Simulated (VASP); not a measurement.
**Zn₄Te₃O: geometry relaxation (part 1 of 4)**

- system: Zn₄Te₃O (P1, 8 atoms in the cell)
- method: Kohn-Sham DFT of a periodic cell, PBE, VASP PAW PBE potentials, recommended, no spin polarisation (VASP 6.6.1)

The structure was built on a prototype by a generator; it need not be a known phase.

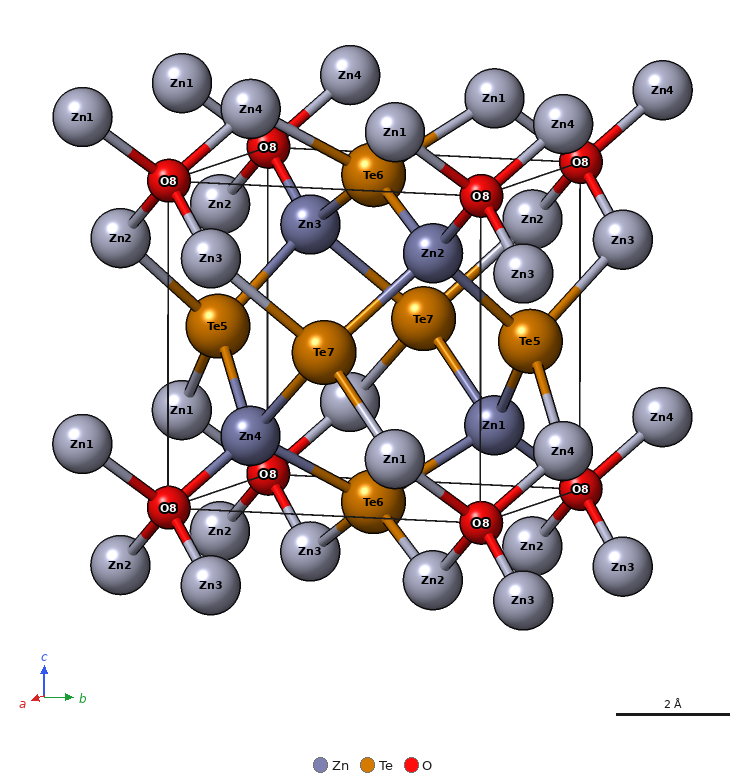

**Figure 1.** The structure as given in the input (ball-and-stick view of the cell of the calculation, set on other vectors, seen slightly off an axis; neighbours outside the cell are drawn fainter; atoms are numbered from 1 in the order of the input). An atom can appear more than once, as a periodic image. Near neighbours in the periodic cell (some may lie outside the picture): Zn has 1 O at 2.03 to 2.13 Å and 3 Te at 2.59 to 2.75 Å; Te has 4 Zn at 2.59 to 2.75 Å; O has 4 Zn at 2.03 to 2.13 Å.

### INCAR
```
SYSTEM = Zn4Te3O
ALGO     = Fast           ! electronic algorithm
EDIFF    = 1E-5           ! SCF threshold, eV
EDIFFG   = -0.03          ! ionic threshold
ENCUT    = 520            ! plane-wave cutoff, eV
GGA      = PE             ! functional
IBRION   = 2              ! ionic algorithm
ISIF     = 3              ! what is computed and relaxed
ISMEAR   = 0              ! smearing method
ISYM     = 0            
KPAR     = 2            
LASPH    = .TRUE.         ! aspherical terms in the spheres
LCHARG   = .FALSE.        ! write CHGCAR
LREAL    = Auto         
LWAVE    = .FALSE.        ! write WAVECAR
NELM     = 80             ! most SCF steps
NSW      = 110            ! ionic steps
PREC     = Normal         ! precision mode
SIGMA    = 0.15           ! smearing width, eV
```

### KPOINTS
```
k-points
0
G
  4 4 4
  0 0 0
```

### POSCAR
```
Zn4Te3O
1.0
    5.8496376400     -0.0333724300      0.0051217300
   -0.0333724300      5.8434223500      0.0128684400
    0.0051217300      0.0128684400      5.6364640600
Zn Te O
4 3 1
Direct
    0.2092461100      0.7964081200      0.7787770800
    0.7931742300      0.7801884500      0.2129441800
    0.7934523300      0.2006361200      0.8006155800
    0.2077197100      0.1964062900      0.2127026600
    0.5042966600      0.9999753300      0.5020015300
    0.9904403800      0.4983151000      0.5012677800
    0.4980854500      0.4980078700      0.0053569800
    0.0010338700      0.0022346600      0.0014789000
```

Run as:
```bash
cat potpaw_PBE.64/Zn/POTCAR potpaw_PBE.64/Te/POTCAR potpaw_PBE.64/O/POTCAR > POTCAR
mpirun -np 2 vasp_std > vasp.out
```

### OSZICAR
```
N       E                     dE             d eps       ncg     rms          rms(c)
DAV:   1     0.519987072097E+03    0.51999E+03   -0.32069E+04  3096   0.186E+03
DAV:   2     0.425955526126E+02   -0.47739E+03   -0.46560E+03  3120   0.414E+02
DAV:   3    -0.220598712190E+02   -0.64655E+02   -0.63291E+02  3558   0.140E+02
DAV:   4    -0.253346544809E+02   -0.32748E+01   -0.32573E+01  3578   0.293E+01
DAV:   5    -0.253870980139E+02   -0.52444E-01   -0.52424E-01  3826   0.379E+00    0.124E+01
RMM:   6    -0.231764805299E+02    0.22106E+01   -0.11525E+01  3102   0.161E+01    0.893E+00
RMM:   7    -0.229246171580E+02    0.25186E+00   -0.10898E+00  3102   0.681E+00    0.457E+00
RMM:   8    -0.229015680756E+02    0.23049E-01   -0.41013E-01  3106   0.246E+00    0.151E+00
RMM:   9    -0.228942661896E+02    0.73019E-02   -0.72745E-02  3155   0.183E+00    0.564E-01
RMM:  10    -0.228946720335E+02   -0.40584E-03   -0.26287E-02  3109   0.621E-01    0.324E-01
RMM:  11    -0.228932431601E+02    0.14289E-02   -0.97132E-03  3166   0.430E-01    0.153E-01
RMM:  12    -0.228930571043E+02    0.18606E-03   -0.11081E-03  3223   0.225E-01    0.443E-02
RMM:  13    -0.228930926420E+02   -0.35538E-04   -0.28523E-04  3069   0.757E-02    0.365E-02
RMM:  14    -0.228930745569E+02    0.18085E-04   -0.83086E-05  2397   0.487E-02    0.828E-03
RMM:  15    -0.228930763438E+02   -0.17869E-05   -0.17208E-05  1922   0.237E-02
   1 F= -.22893076E+02 E0= -.22887195E+02  d E =-.228931E+02
       N       E                     dE             d eps       ncg     rms          rms(c)
DAV:   1    -0.231583873052E+02   -0.26531E+00   -0.14928E+01  3650   0.295E+01    0.376E+00
RMM:   2    -0.229918271516E+02    0.16656E+00   -0.11444E+00  3096   0.882E+00    0.159E+00
RMM:   3    -0.229636895029E+02    0.28138E-01   -0.90327E-02  3096   0.165E+00    0.799E-01
RMM:   4    -0.229525623490E+02    0.11127E-01   -0.33001E-02  3096   0.104E+00    0.363E-01
RMM:   5    -0.229520792225E+02    0.48313E-03   -0.74101E-03  3112   0.675E-01    0.223E-01
RMM:   6    -0.229520331380E+02    0.46085E-04   -0.16072E-03  3108   0.225E-01    0.116E-01
RMM:   7    -0.229519627131E+02    0.70425E-04   -0.58869E-04  3148   0.151E-01    0.566E-02
RMM:   8    -0.229519639595E+02   -0.12464E-05   -0.84560E-05  3044   0.555E-02
   2 F= -.22951964E+02 E0= -.22946762E+02  d E =-.588876E-01
       N       E                     dE             d eps       ncg     rms          rms(c)
DAV:   1    -0.230797615157E+02   -0.12780E+00   -0.88731E+00  3567   0.222E+01    0.289E+00
RMM:   2    -0.229803466951E+02    0.99415E-01   -0.67443E-01  3096   0.671E+00    0.120E+00
RMM:   3    -0.229638123354E+02    0.16534E-01   -0.53504E-02  3096   0.129E+00    0.608E-01
RMM:   4    -0.229573466432E+02    0.64657E-02   -0.19801E-02  3096   0.801E-01    0.275E-01
RMM:   5    -0.229570815629E+02    0.26508E-03   -0.44910E-03  3110   0.526E-01    0.171E-01
RMM:   6    -0.229570507088E+02    0.30854E-04   -0.93966E-04  3111   0.173E-01    0.905E-02
RMM:   7    -0.229570103002E+02    0.40409E-04   -0.33928E-04  3140   0.117E-01    0.431E-02
RMM:   8    -0.229570129706E+02   -0.26704E-05   -0.51220E-05  2640   0.423E-02
   3 F= -.22957013E+02 E0= -.22951878E+02  d E =-.639366E-01
       N       E                     dE             d eps       ncg     rms          rms(c)
DAV:   1    -0.229698059017E+02   -0.12796E-01   -0.76469E-01  3512   0.625E+00    0.859E-01
RMM:   2    -0.229609482435E+02    0.88577E-02   -0.60462E-02  3096   0.193E+00    0.354E-01
RMM:   3    -0.229595314768E+02    0.14168E-02   -0.51139E-03  3096   0.432E-01    0.180E-01
RMM:   4    -0.229589924633E+02    0.53901E-03   -0.19809E-03  3096   0.260E-01    0.839E-02
RMM:   5    -0.229589691956E+02    0.23268E-04   -0.41362E-04  3110   0.157E-01    0.552E-02
RMM:   6    -0.229589682679E+02    0.92766E-06   -0.10014E-04  3104   0.580E-02    0.257E-02
RMM:   7    -0.229589619388E+02    0.63291E-05   -0.41072E-05  2121   0.398E-02
   4 F= -.22958962E+02 E0= -.22953835E+02  d E =-.658856E-01
       N       E                     dE             d eps       ncg     rms          rms(c)
DAV:   1    -0.231140052806E+02   -0.15504E+00   -0.69982E+00  3724   0.203E+01    0.302E+00
RMM:   2    -0.229944207186E+02    0.11958E+00   -0.72341E-01  3096   0.662E+00    0.114E+00
RMM:   3    -0.229807718658E+02    0.13649E-01   -0.57838E-02  3097   0.151E+00    0.584E-01
RMM:   4    -0.229755705300E+02    0.52013E-02   -0.21674E-02  3115   0.856E-01    0.290E-01
RMM:   5    -0.229753037214E+02    0.26681E-03   -0.45766E-03  3106   0.523E-01    0.199E-01
RMM:   6    -0.229752354270E+02    0.68294E-04   -0.10969E-03  3113   0.200E-01    0.700E-02
RMM:   7    -0.229751832457E+02    0.52181E-04   -0.37611E-04  3104   0.131E-01    0.431E-02
RMM:   8    -0.229751837923E+02   -0.54656E-06   -0.60857E-05  2647   0.434E-02
   5 F= -.22975184E+02 E0= -.22969862E+02  d E =-.162219E-01
       N       E                     dE             d eps       ncg     rms          rms(c)
DAV:   1    -0.229951872111E+02   -0.20004E-01   -0.99778E-01  3793   0.783E+00    0.114E+00
RMM:   2    -0.229783842118E+02    0.16803E-01   -0.99629E-02  3096   0.250E+00    0.435E-01
RMM:   3    -0.229764453848E+02    0.19388E-02   -0.78443E-03  3097   0.526E-01    0.218E-01
RMM:   4    -0.229757118594E+02    0.73353E-03   -0.28958E-03  3119   0.315E-01    0.108E-01
RMM:   5    -0.229756743238E+02    0.37536E-04   -0.62034E-04  3105   0.194E-01    0.725E-02
RMM:   6    -0.229756661821E+02    0.81417E-05   -0.14750E-04  3101   0.747E-02    0.266E-02
RMM:   7    -0.229756580658E+02    0.81162E-05   -0.55497E-05  2749   0.509E-02
   6 F= -.22975658E+02 E0= -.22970221E+02  d E =-.166961E-01
       N       E                     dE             d eps       ncg     rms          rms(c)
DAV:   1    -0.229773413011E+02   -0.16751E-02   -0.78268E-02  3746   0.222E+00    0.315E-01
RMM:   2    -0.229760538332E+02    0.12875E-02   -0.74933E-03  3096   0.697E-01    0.123E-01
RMM:   3    -0.229758972766E+02    0.15656E-03   -0.56913E-04  3097   0.137E-01    0.603E-02
RMM:   4    -0.229758344868E+02    0.62790E-04   -0.20581E-04  3115   0.836E-02    0.287E-02
RMM:   5    -0.229758303373E+02    0.41495E-05   -0.44352E-05  2483   0.522E-02
   7 F= -.22975830E+02 E0= -.22970424E+02  d E =-.168684E-01
       N       E                     dE             d eps       ncg     rms          rms(c)
DAV:   1    -0.229963893857E+02   -0.20555E-01   -0.11103E+00  3193   0.611E+00    0.102E+00
RMM:   2    -0.229861919693E+02    0.10197E-01   -0.47626E-02  3096   0.185E+00    0.544E-01
RMM:   3    -0.229808893374E+02    0.53026E-02   -0.98180E-03  3096   0.602E-01    0.212E-01
RMM:   4    -0.229802324862E+02    0.65685E-03   -0.31403E-03  3098   0.345E-01    0.974E-02
RMM:   5    -0.229802392707E+02   -0.67845E-05   -0.46961E-04  3123   0.156E-01    0.543E-02
RMM:   6    -0.229802426632E+02   -0.33925E-05   -0.11764E-04  3079   0.657E-02    0.122E-02
RMM:   7    -0.229802440080E+02   -0.13448E-05   -0.28780E-05  1964   0.317E-02
   8 F= -.22980244E+02 E0= -.22974682E+02  d E =-.441367E-02
       N       E                     dE             d eps       ncg     rms          rms(c)
DAV:   1    -0.229844302707E+02   -0.41876E-02   -0.26339E-01  3381   0.295E+00    0.495E-01
RMM:   2    -0.229820125179E+02    0.24178E-02   -0.11025E-02  3096   0.890E-01    0.265E-01
RMM:   3    -0.229807378346E+02    0.12747E-02   -0.23933E-03  3096   0.298E-01    0.102E-01
RMM:   4    -0.229805894247E+02    0.14841E-03   -0.74887E-04  3100   0.169E-01    0.483E-02
RMM:   5    -0.229805908019E+02   -0.13772E-05   -0.11254E-04  3084   0.755E-02    0.268E-02
RMM:   6    -0.229805917190E+02   -0.91714E-06   -0.29071E-05  1944   0.325E-02
   9 F= -.22980592E+02 E0= -.22974973E+02  d E =-.476138E-02
       N       E                     dE             d eps       ncg     rms          rms(c)
DAV:   1    -0.229807001807E+02   -0.10938E-03   -0.62845E-03  3349   0.450E-01    0.784E-02
RMM:   2    -0.229806448091E+02    0.55372E-04   -0.25417E-04  3096   0.136E-01    0.423E-02
RMM:   3    -0.229806147604E+02    0.30049E-04   -0.55250E-05  2893   0.463E-02    0.150E-02
RMM:   4    -0.229806116189E+02    0.31414E-05   -0.16585E-05  1722   0.258E-02
  10 F= -.22980612E+02 E0= -.22975000E+02  d E =-.478128E-02
       N       E                     dE             d eps       ncg     rms          rms(c)
DAV:   1    -0.229879136084E+02   -0.72988E-02   -0.39001E-01  3807   0.456E+00    0.627E-01
RMM:   2    -0.229829046678E+02    0.50089E-02   -0.28918E-02  3096   0.137E+00    0.258E-01
RMM:   3    -0.229821906698E+02    0.71400E-03   -0.22602E-03  3097   0.272E-01    0.132E-01
RMM:   4    -0.229819156177E+02    0.27505E-03   -0.86549E-04  3108   0.171E-01    0.583E-02
RMM:   5    -0.229819019605E+02    0.13657E-04   -0.19260E-04  3102   0.108E-01    0.381E-02
RMM:   6    -0.229818996513E+02    0.23092E-05   -0.45389E-05  2354   0.401E-02
  11 F= -.22981900E+02 E0= -.22976248E+02  d E =-.128803E-02
       N       E                     dE             d eps       ncg     rms          rms(c)
DAV:   1    -0.230336414555E+02   -0.51739E-01   -0.35386E+00  3810   0.139E+01    0.187E+00
RMM:   2    -0.229891489192E+02    0.44493E-01   -0.25577E-01  3096   0.414E+00    0.767E-01
RMM:   3    -0.229827836258E+02    0.63653E-02   -0.19414E-02  3097   0.771E-01    0.394E-01
RMM:   4    -0.229803414597E+02    0.24422E-02   -0.72936E-03  3115   0.490E-01    0.170E-01
RMM:   5    -0.229802338214E+02    0.10764E-03   -0.16730E-03  3104   0.322E-01    0.109E-01
RMM:   6    -0.229802170760E+02    0.16745E-04   -0.36791E-04  3105   0.114E-01    0.516E-02
RMM:   7    -0.229802009530E+02    0.16123E-04   -0.14451E-04  3081   0.814E-02    0.267E-02
RMM:   8    -0.229802036844E+02   -0.27314E-05   -0.19728E-05  1806   0.259E-02
  12 F= -.22980204E+02 E0= -.22974527E+02  d E =0.407935E-03
       N       E                     dE             d eps       ncg     rms          rms(c)
DAV:   1    -0.229985625624E+02   -0.18362E-01   -0.10582E+00  3792   0.737E+00    0.104E+00
RMM:   2    -0.229848315200E+02    0.13731E-01   -0.80032E-02  3096   0.224E+00    0.425E-01
RMM:   3    -0.229829239615E+02    0.19076E-02   -0.64247E-03  3102   0.479E-01    0.219E-01
RMM:   4    -0.229822115549E+02    0.71241E-03   -0.25160E-03  3117   0.293E-01    0.974E-02
RMM:   5    -0.229821817229E+02    0.29832E-04   -0.54398E-04  3103   0.181E-01    0.650E-02
RMM:   6    -0.229821788988E+02    0.28241E-05   -0.13073E-04  3104   0.682E-02    0.274E-02
RMM:   7    -0.229821710744E+02    0.78244E-05   -0.51815E-05  2735   0.477E-02
  13 F= -.22982171E+02 E0= -.22976490E+02  d E =-.155946E-02
       N       E                     dE             d eps       ncg     rms          rms(c)
DAV:   1    -0.229830589374E+02   -0.88004E-03   -0.50485E-02  3846   0.163E+00    0.227E-01
RMM:   2    -0.229823969639E+02    0.66197E-03   -0.38712E-03  3096   0.497E-01    0.913E-02
RMM:   3    -0.229823077087E+02    0.89255E-04   -0.30962E-04  3103   0.102E-01    0.482E-02
RMM:   4    -0.229822753988E+02    0.32310E-04   -0.12061E-04  3105   0.639E-02    0.221E-02
RMM:   5    -0.229822744211E+02    0.97773E-06   -0.27357E-05  1874   0.404E-02
  14 F= -.22982274E+02 E0= -.22976599E+02  d E =-.166280E-02
       N       E                     dE             d eps       ncg     rms          rms(c)
DAV:   1    -0.229841508009E+02   -0.18754E-02   -0.16678E-01  3253   0.249E+00    0.281E-01
RMM:   2    -0.229832381277E+02    0.91267E-03   -0.56559E-03  3096   0.596E-01    0.127E-01
RMM:   3    -0.229830658175E+02    0.17231E-03   -0.52122E-04  3101   0.136E-01    0.656E-02
RMM:   4    -0.229830062573E+02    0.59560E-04   -0.20345E-04  3111   0.868E-02    0.266E-02
RMM:   5    -0.229830047661E+02    0.14912E-05   -0.45740E-05  2626   0.530E-02
  15 F= -.22983005E+02 E0= -.22977324E+02  d E =-.730345E-03
       N       E                     dE             d eps       ncg     rms          rms(c)
DAV:   1    -0.229928298528E+02   -0.98236E-02   -0.13050E+00  3272   0.693E+00    0.789E-01
RMM:   2    -0.229856653240E+02    0.71645E-02   -0.44329E-02  3096   0.164E+00    0.356E-01
RMM:   3    -0.229843178661E+02    0.13475E-02   -0.41817E-03  3101   0.390E-01    0.184E-01
RMM:   4    -0.229838429209E+02    0.47495E-03   -0.16307E-03  3116   0.247E-01    0.758E-02
RMM:   5    -0.229838267439E+02    0.16177E-04   -0.36268E-04  3117   0.150E-01    0.478E-02
RMM:   6    -0.229838274421E+02   -0.69821E-06   -0.75673E-05  2986   0.496E-02
  16 F= -.22983827E+02 E0= -.22978155E+02  d E =-.155302E-02
       N       E                     dE             d eps       ncg     rms          rms(c)
DAV:   1    -0.229940955332E+02   -0.10269E-01   -0.19807E-01  3882   0.480E+00    0.775E-01
RMM:   2    -0.229851324260E+02    0.89631E-02   -0.46763E-02  3098   0.176E+00    0.275E-01
RMM:   3    -0.229842502975E+02    0.88213E-03   -0.28670E-03  3097   0.313E-01    0.138E-01
RMM:   4    -0.229839248385E+02    0.32546E-03   -0.11743E-03  3106   0.183E-01    0.693E-02
RMM:   5    -0.229839093066E+02    0.15532E-04   -0.22047E-04  3106   0.111E-01    0.498E-02
RMM:   6    -0.229839080382E+02    0.12685E-05   -0.96535E-05  3104   0.611E-02
  17 F= -.22983908E+02 E0= -.22978236E+02  d E =-.805960E-04
       N       E                     dE             d eps       ncg     rms          rms(c)
DAV:   1    -0.229859469005E+02   -0.20376E-02   -0.46223E-02  3858   0.232E+00    0.373E-01
RMM:   2    -0.229838364500E+02    0.21105E-02   -0.10981E-02  3097   0.853E-01    0.131E-01
RMM:   3    -0.229836398506E+02    0.19660E-03   -0.66980E-04  3098   0.150E-01    0.668E-02
RMM:   4    -0.229835661831E+02    0.73667E-04   -0.26808E-04  3107   0.873E-02    0.342E-02
RMM:   5    -0.229835629881E+02    0.31950E-05   -0.52965E-05  2573   0.550E-02
  18 F= -.22983563E+02 E0= -.22977894E+02  d E =0.264454E-03
       N       E                     dE             d eps       ncg     rms          rms(c)
DAV:   1    -0.229849788407E+02   -0.14127E-02   -0.22972E-02  3891   0.166E+00    0.261E-01
RMM:   2    -0.229839733765E+02    0.10055E-02   -0.52147E-03  3097   0.586E-01    0.956E-02
RMM:   3    -0.229838667145E+02    0.10666E-03   -0.30792E-04  3097   0.102E-01    0.475E-02
RMM:   4    -0.229838224797E+02    0.44235E-04   -0.12479E-04  3103   0.591E-02    0.223E-02
RMM:   5    -0.229838199415E+02    0.25381E-05   -0.22977E-05  1847   0.357E-02
  19 F= -.22983820E+02 E0= -.22978149E+02  d E =0.750061E-05
       N       E                     dE             d eps       ncg     rms          rms(c)
DAV:   1    -0.229839192827E+02   -0.96803E-04   -0.11178E-03  3855   0.360E-01    0.583E-02
RMM:   2    -0.229838683134E+02    0.50969E-04   -0.26101E-04  3095   0.134E-01    0.205E-02
RMM:   3    -0.229838626375E+02    0.56759E-05   -0.18135E-05  1559   0.225E-02
  20 F= -.22983863E+02 E0= -.22978192E+02  d E =-.351953E-04
       N       E                     dE             d eps       ncg     rms          rms(c)
DAV:   1    -0.229838991877E+02   -0.30874E-04   -0.27768E-04  3771   0.175E-01    0.304E-02
RMM:   2    -0.229838842864E+02    0.14901E-04   -0.67184E-05  2530   0.651E-02    0.131E-02
RMM:   3    -0.229838820459E+02    0.22405E-05   -0.47392E-06  1549   0.136E-02
  21 F= -.22983882E+02 E0= -.22978211E+02  d E =-.546037E-04
       N       E                     dE             d eps       ncg     rms          rms(c)
DAV:   1    -0.229901743868E+02   -0.62901E-02   -0.10708E-01  3834   0.365E+00    0.577E-01
RMM:   2    -0.229851724543E+02    0.50019E-02   -0.25489E-02  3098   0.130E+00    0.209E-01
RMM:   3    -0.229846620869E+02    0.51037E-03   -0.14835E-03  3099   0.219E-01    0.104E-01
RMM:   4    -0.229844632789E+02    0.19881E-03   -0.59485E-04  3106   0.126E-01    0.500E-02
RMM:   5    -0.229844525099E+02    0.10769E-04   -0.10949E-04  3010   0.787E-02    0.355E-02
RMM:   6    -0.229844499639E+02    0.25460E-05   -0.53602E-05  2274   0.448E-02
  22 F= -.22984450E+02 E0= -.22978776E+02  d E =-.567918E-03
       N       E                     dE             d eps       ncg     rms          rms(c)
DAV:   1    -0.230337504365E+02   -0.49298E-01   -0.96580E-01  3837   0.110E+01    0.172E+00
RMM:   2    -0.229891306069E+02    0.44620E-01   -0.22528E-01  3099   0.388E+00    0.621E-01
RMM:   3    -0.229846023228E+02    0.45283E-02   -0.12861E-02  3097   0.627E-01    0.310E-01
RMM:   4    -0.229828634489E+02    0.17389E-02   -0.48962E-03  3101   0.347E-01    0.146E-01
RMM:   5    -0.229827742912E+02    0.89158E-04   -0.94852E-04  3102   0.235E-01    0.989E-02
RMM:   6    -0.229827510223E+02    0.23269E-04   -0.35242E-04  3103   0.114E-01    0.482E-02
RMM:   7    -0.229827198161E+02    0.31206E-04   -0.18357E-04  3115   0.796E-02    0.320E-02
RMM:   8    -0.229827212624E+02   -0.14463E-05   -0.21261E-05  1890   0.260E-02
  23 F= -.22982721E+02 E0= -.22977037E+02  d E =0.116078E-02
       N       E                     dE             d eps       ncg     rms          rms(c)
DAV:   1    -0.229990003160E+02   -0.16280E-01   -0.27984E-01  3834   0.583E+00    0.938E-01
RMM:   2    -0.229860958749E+02    0.12904E-01   -0.66525E-02  3097   0.210E+00    0.346E-01
RMM:   3    -0.229847822008E+02    0.13137E-02   -0.40410E-03  3097   0.370E-01    0.167E-01
RMM:   4    -0.229843083309E+02    0.47387E-03   -0.16722E-03  3106   0.218E-01    0.800E-02
RMM:   5    -0.229842865523E+02    0.21779E-04   -0.29820E-04  3107   0.129E-01    0.569E-02
RMM:   6    -0.229842810320E+02    0.55204E-05   -0.13416E-04  3103   0.725E-02    0.239E-02
RMM:   7    -0.229842683391E+02    0.12693E-04   -0.63873E-05  2617   0.457E-02    0.169E-02
RMM:   8    -0.229842683314E+02    0.76780E-08   -0.78109E-06  1720   0.154E-02
  24 F= -.22984268E+02 E0= -.22978589E+02  d E =-.386286E-03
       N       E                     dE             d eps       ncg     rms          rms(c)
DAV:   1    -0.229865239387E+02   -0.22556E-02   -0.37980E-02  3825   0.216E+00    0.344E-01
RMM:   2    -0.229847133550E+02    0.18106E-02   -0.95442E-03  3099   0.789E-01    0.120E-01
RMM:   3    -0.229845441237E+02    0.16923E-03   -0.53571E-04  3100   0.137E-01    0.626E-02
RMM:   4    -0.229844800696E+02    0.64054E-04   -0.22332E-04  3100   0.784E-02    0.308E-02
RMM:   5    -0.229844770049E+02    0.30646E-05   -0.41542E-05  2227   0.482E-02
  25 F= -.22984477E+02 E0= -.22978800E+02  d E =-.594959E-03
```

(Continued in part 2 of 4.)

Cost: the PBE cell relaxation behind this (8 atoms in its input) took 18 min of wall time on 2 MPI ranks of Intel Xeon Platinum 8488C (Sapphire Rapids). The host was shared with other jobs, which can slow a run.

Checking the settings:

There is a warning in the output of the VASP run above:

```
You have a (more or less) 'small supercell' and for smaller cells
it is recommended to use the reciprocal-space projection scheme!
The real-space optimization is not efficient for small cells and it
is also less accurate ...
Therefore, set LREAL=.FALSE. in the INCAR file.
```

LREAL = Auto evaluates the projectors on a real-space grid. That approximation is meant to save time in large cells, and LREAL = .FALSE. avoids its error.

The run was repeated with this line in the INCAR, and nothing else changed:

```
LREAL = .FALSE.
```

The warning no longer appears.

|  | first run | second run |
| --- | --- | --- |
| energy per atom, σ → 0 (eV) | -2.8723 | -2.8719 |

Here the values hardly move, which could only be known by checking.

Both runs used VASP 6.6.1, the later one in a build with local bug fixes. The second took 11 min on one core of an Intel Xeon 6975P-C, on a shared host.
